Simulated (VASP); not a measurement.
**W: geometry relaxation (part 2 of 2)**

Continued. System: W (1 atom in the cell). Method: Kohn-Sham DFT of a periodic cell, PBE, VASP PAW PBE potentials, recommended, no spin polarisation (VASP 6.6.1); cutoff 200 eV, 18×18×18 k-mesh, Gaussian smearing of 0.1 eV. The structure derives from an entry of the Crystallography Open Database.

Geometry of the input (Å; fractional positions):
```
-1.5798  1.5798  1.5798
1.5798  -1.5798  1.5798
1.5798  1.5798  -1.5798
W  0.0000  0.0000  0.0000
```

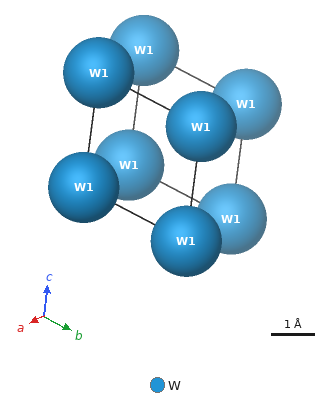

The geometry at step 1, counting from 0 (spheres-only view of the cell of the calculation, seen slightly off an axis; atoms are numbered from 1 in the order of the input).

### Parts of OUTCAR, continued
```
 Free energy of the ion-electron system (eV)
  ---------------------------------------------------
  ext. energy  EPLUGINS =         0.00000000
  ---------------------------------------------------
  free energy    TOTEN  =       -12.93745366 eV

  energy without entropy =      -12.93399793  energy(sigma->0) =      -12.93572580

------------------------ aborting loop because EDIFF is reached ----------------------------------------

  FORCE on cell =-STRESS in cart. coord.  units (eV):
  Direction    XX          YY          ZZ          XY          YZ          ZX
  --------------------------------------------------------------------------------------
  -------------------------------------------------------------------------------------
  Total       -0.0276589     -0.0276589     -0.0276589      0.0000000      0.0000000     -0.0000000
  in kB       -2.8098364     -2.8098364     -2.8098364      0.0000000      0.0000000     -0.0000000
  external PRESSURE =      -2.8098364 kB  Pullay stress =       0.0000000 kB

 VOLUME and BASIS-vectors are now :
 -----------------------------------------------------------------------------
  energy-cutoff  :      200.00
  volume of cell :       15.77
      direct lattice vectors                 reciprocal lattice vectors
    -1.579798118  1.579798118  1.579798118     0.000000000  0.316496136  0.316496136
     1.579798118 -1.579798118  1.579798118     0.316496136  0.000000000  0.316496136
     1.579798118  1.579798118 -1.579798118     0.316496136  0.316496136  0.000000000

 POSITION                                       TOTAL-FORCE (eV/Angst)
 -----------------------------------------------------------------------------------
      0.00000      0.00000      0.00000         0.000000     -0.000000      0.000000
 -----------------------------------------------------------------------------------
    total drift:                               -0.000000     -0.000000     -0.000000

  FREE ENERGIE OF THE ION-ELECTRON SYSTEM (eV)
  ---------------------------------------------------
  free  energy   TOTEN  =       -12.9374536635 eV

  energy  without entropy=      -12.9339979269  energy(sigma->0) =      -12.93572580

--------------------------------------- Ionic step        2  -------------------------------------------

 number of electron      13.9999973 magnetization

------------------------ aborting loop because EDIFF is reached ----------------------------------------

  FORCE on cell =-STRESS in cart. coord.  units (eV):
  Direction    XX          YY          ZZ          XY          YZ          ZX
  --------------------------------------------------------------------------------------
  -------------------------------------------------------------------------------------
  Total        0.1290209      0.1290209      0.1290209      0.0000000      0.0000000     -0.0000000
  in kB       13.1596824     13.1596824     13.1596824      0.0000000      0.0000000     -0.0000000
  external PRESSURE =      13.1596824 kB  Pullay stress =       0.0000000 kB

 VOLUME and BASIS-vectors are now :
 -----------------------------------------------------------------------------
  energy-cutoff  :      200.00
  volume of cell :       15.71
      direct lattice vectors                 reciprocal lattice vectors
    -1.577690131  1.577690131  1.577690131     0.000000000  0.316919014  0.316919014
     1.577690131 -1.577690131  1.577690131     0.316919014  0.000000000  0.316919014
     1.577690131  1.577690131 -1.577690131     0.316919014  0.316919014  0.000000000

 POSITION                                       TOTAL-FORCE (eV/Angst)
 -----------------------------------------------------------------------------------
      1.57769      1.57769     -1.57769         0.000000     -0.000000      0.000000
 -----------------------------------------------------------------------------------
    total drift:                                0.000000      0.000000     -0.000000

  FREE ENERGIE OF THE ION-ELECTRON SYSTEM (eV)
  ---------------------------------------------------
  free  energy   TOTEN  =       -12.9372550532 eV

  energy  without entropy=      -12.9338199435  energy(sigma->0) =      -12.93553750

--------------------------------------- Ionic step        3  -------------------------------------------

 number of electron      13.9999971 magnetization

 Free energy of the ion-electron system (eV)
  ---------------------------------------------------
  ext. energy  EPLUGINS =         0.00000000
  ---------------------------------------------------
  free energy    TOTEN  =       -12.93746420 eV

  energy without entropy =      -12.93401236  energy(sigma->0) =      -12.93573828

 E-fermi :  11.5376     XC(G=0): -13.6794

 val. band max:       11.5362435047   @ k =  -0.1667   0.1667   0.0556
 cond. band min:      11.5513068231   @ k =   0.5000   0.5000   0.2222
 fundamental gap:      0.0150633184
 Fermi energy:        11.5375654614

 k-point     1 :       0.0000    0.0000    0.0000
  band No.  band energies     occupation
      1     -62.6454      2.00000
      2     -26.2139      2.00000
      3     -26.2138      2.00000
      4     -26.2138      2.00000
      5       1.8588      2.00000
      6      10.3410      2.00000
      7      10.3410      2.00000
      8      10.3410      2.00000
      9      13.8453      0.00000
     10      13.8453      0.00000
     11      26.1447      0.00000

 k-point     2 :       0.0556    0.0000    0.0000
  band No.  band energies     occupation
      1     -62.6408      2.00000
      2     -26.2564      2.00000
      3     -26.2271      2.00000
      4     -26.2140      2.00000
      5       2.0098      2.00000
      6      10.2495      2.00000
      7      10.3239      2.00000
      8      10.4898      2.00000
      9      13.6971      0.00000
     10      13.8481      0.00000
     11      26.2746      0.00000

 k-point     3 :       0.1111    0.0000    0.0000
  band No.  band energies     occupation
      1     -62.6290      2.00000
      2     -26.3784      2.00000
      3     -26.2649      2.00000
      4     -26.2145      2.00000
      5       2.4454      2.00000
      6       9.9870      2.00000
      7      10.2018      2.00000
      8      10.9043      2.00000
      9      13.3727      0.00000
     10      13.8384      0.00000
     11      26.6005      0.00000

 k-point     4 :       0.1667    0.0000    0.0000
  band No.  band energies     occupation
      1     -62.6106      2.00000
      2     -26.5617      2.00000
      3     -26.3228      2.00000
      4     -26.2154      2.00000
      5       3.1116      2.00000
      6       9.6185      2.00000
      7      10.0002      2.00000
      8      11.5949      0.41735
      9      13.1258      0.00000
     10      13.8717      0.00000
     11      26.8922      0.00000

 k-point     5 :       0.2222    0.0000    0.0000
  band No.  band energies     occupation
      1     -62.5885      2.00000
      2     -26.7812      2.00000
      3     -26.3931      2.00000
      4     -26.2166      2.00000
      5       3.8999      2.00000
      6       9.1887      2.00000
      7       9.7435      2.00000
      8      12.5324      0.00000
      9      13.1265      0.00000
     10      13.9439      0.00000
     11      26.7258      0.00000

 [... the levels of 18 k-points are left out ...]

 k-point    24 :       0.3889    0.1111    0.0000
  band No.  band energies     occupation
      1     -62.5068      2.00000
      2     -27.4442      2.00000
      3     -26.6745      2.00000
      4     -26.2792      2.00000
      5       5.6618      2.00000
      6       8.0986      2.00000
      7      10.9549      2.00000
      8      13.5907      0.00000
      9      14.9572      0.00000
     10      18.0230      0.00000
     11      22.5584      0.00000

 [... further k-points ...]

------------------------ aborting loop because EDIFF is reached ----------------------------------------

  FORCE on cell =-STRESS in cart. coord.  units (eV):
  Direction    XX          YY          ZZ          XY          YZ          ZX
  --------------------------------------------------------------------------------------
  -------------------------------------------------------------------------------------
  Total        0.0008438      0.0008438      0.0008438      0.0000000      0.0000000      0.0000000
  in kB        0.0857843      0.0857843      0.0857843      0.0000000      0.0000000      0.0000000
  external PRESSURE =       0.0857843 kB  Pullay stress =       0.0000000 kB

 VOLUME and BASIS-vectors are now :
 -----------------------------------------------------------------------------
  energy-cutoff  :      200.00
  volume of cell :       15.76
      direct lattice vectors                 reciprocal lattice vectors
    -1.579413148  1.579413148  1.579413148     0.000000000  0.316573279  0.316573279
     1.579413148 -1.579413148  1.579413148     0.316573279  0.000000000  0.316573279
     1.579413148  1.579413148 -1.579413148     0.316573279  0.316573279  0.000000000

 POSITION                                       TOTAL-FORCE (eV/Angst)
 -----------------------------------------------------------------------------------
      0.00000     -0.00000      0.00000         0.000000      0.000000      0.000000
 -----------------------------------------------------------------------------------
    total drift:                               -0.000000     -0.000000     -0.000000

  FREE ENERGIE OF THE ION-ELECTRON SYSTEM (eV)
  ---------------------------------------------------
  free  energy   TOTEN  =       -12.9374642025 eV

  energy  without entropy=      -12.9340123571  energy(sigma->0) =      -12.93573828

 reached required accuracy - stopping structural energy minimisation
```

### CONTCAR
```
W
   1.00000000000000
    -1.5794131482263265    1.5794131482263265    1.5794131482263265
     1.5794131482263265   -1.5794131482263265    1.5794131482263265
     1.5794131482263265    1.5794131482263265   -1.5794131482263265
  W
     1
Direct
     0.0000000000000000    0.0000000000000000    0.0000000000000000

  0.00000000E+00  0.00000000E+00  0.00000000E+00
```

### Trajectory as extended XYZ (Å, eV, eV/Å), 3 frames, from step=0 to step=2
```
1
Lattice="-1.5798 1.5798 1.5798 1.5798 -1.5798 1.5798 1.5798 1.5798 -1.5798" Properties=species:S:1:pos:R:3:forces:R:3 step=0 energy=-12.93745
W     0.0000    0.0000    0.0000    0.0000   0.0000   0.0000
1
Lattice="-1.5777 1.5777 1.5777 1.5777 -1.5777 1.5777 1.5777 1.5777 -1.5777" Properties=species:S:1:pos:R:3:forces:R:3 step=1 energy=-12.93726
W     1.5777    1.5777   -1.5777    0.0000   0.0000   0.0000
1
Lattice="-1.5794 1.5794 1.5794 1.5794 -1.5794 1.5794 1.5794 1.5794 -1.5794" Properties=species:S:1:pos:R:3:forces:R:3 step=2 energy=-12.93746
W     0.0000    0.0000    0.0000    0.0000   0.0000   0.0000
```

### Key numbers

```csv
quantity,value
outcome,converged
space group (tolerance 0.01 Å),Im-3m (229)
electrons treated,14
free energy,−12.9375 eV
gap on the k-point mesh,none (metallic)
pressure,0.01 GPa
final volume,15.76 Å³
largest force (length of the vector) at the end,under 0.001 eV/Å
final cell,"a = 2.736 Å, b = 2.736 Å, c = 2.736 Å, α = 109.47°, β = 109.47°, γ = 109.47°"
hardware,"1 thread of Intel Xeon (Sapphire Rapids), 176 GiB of memory available, shared host"
wall time,14 s
peak memory,0.11 GiB
```

### Remarks

Spin–orbit coupling is left out, which matters for W.

A closer look at the VASP input:

There is a fault in the input of the VASP run above. ENCUT = 200 eV lies below the default cutoff (ENMAX) of the W_sv potential. An incomplete basis shows most in the stress, where it acts as a false pressure (Pulay stress), and so also in a relaxed cell. The usual choice for stresses is about 1.3 times the largest ENMAX.

So the calculation was run again with this line in the INCAR, and nothing else changed:

```
ENCUT = 300
```

|  | first run | second run |
| --- | --- | --- |
| relaxed volume per atom (Å³) | 15.76 | 16.11 |
| relaxed length of the first cell vector (Å) | 2.736 | 2.756 |

With the change the relaxed volume per atom grows by 0.35 Å³ (2.2 %). As far as this setting goes, the second run's values are the better ones. The other settings and the input cell are as before, and weren't tested.

Both runs used VASP 6.6.1, the later one in a build with local bug fixes that don't change this comparison. The second took 17 s on one core of an Intel Xeon 6975P-C, on a shared host.

The calculation was launched with:

```sh
cat potpaw_PBE.64/W_sv/POTCAR > POTCAR
mpirun -np 1 vasp_std > vasp.out
```
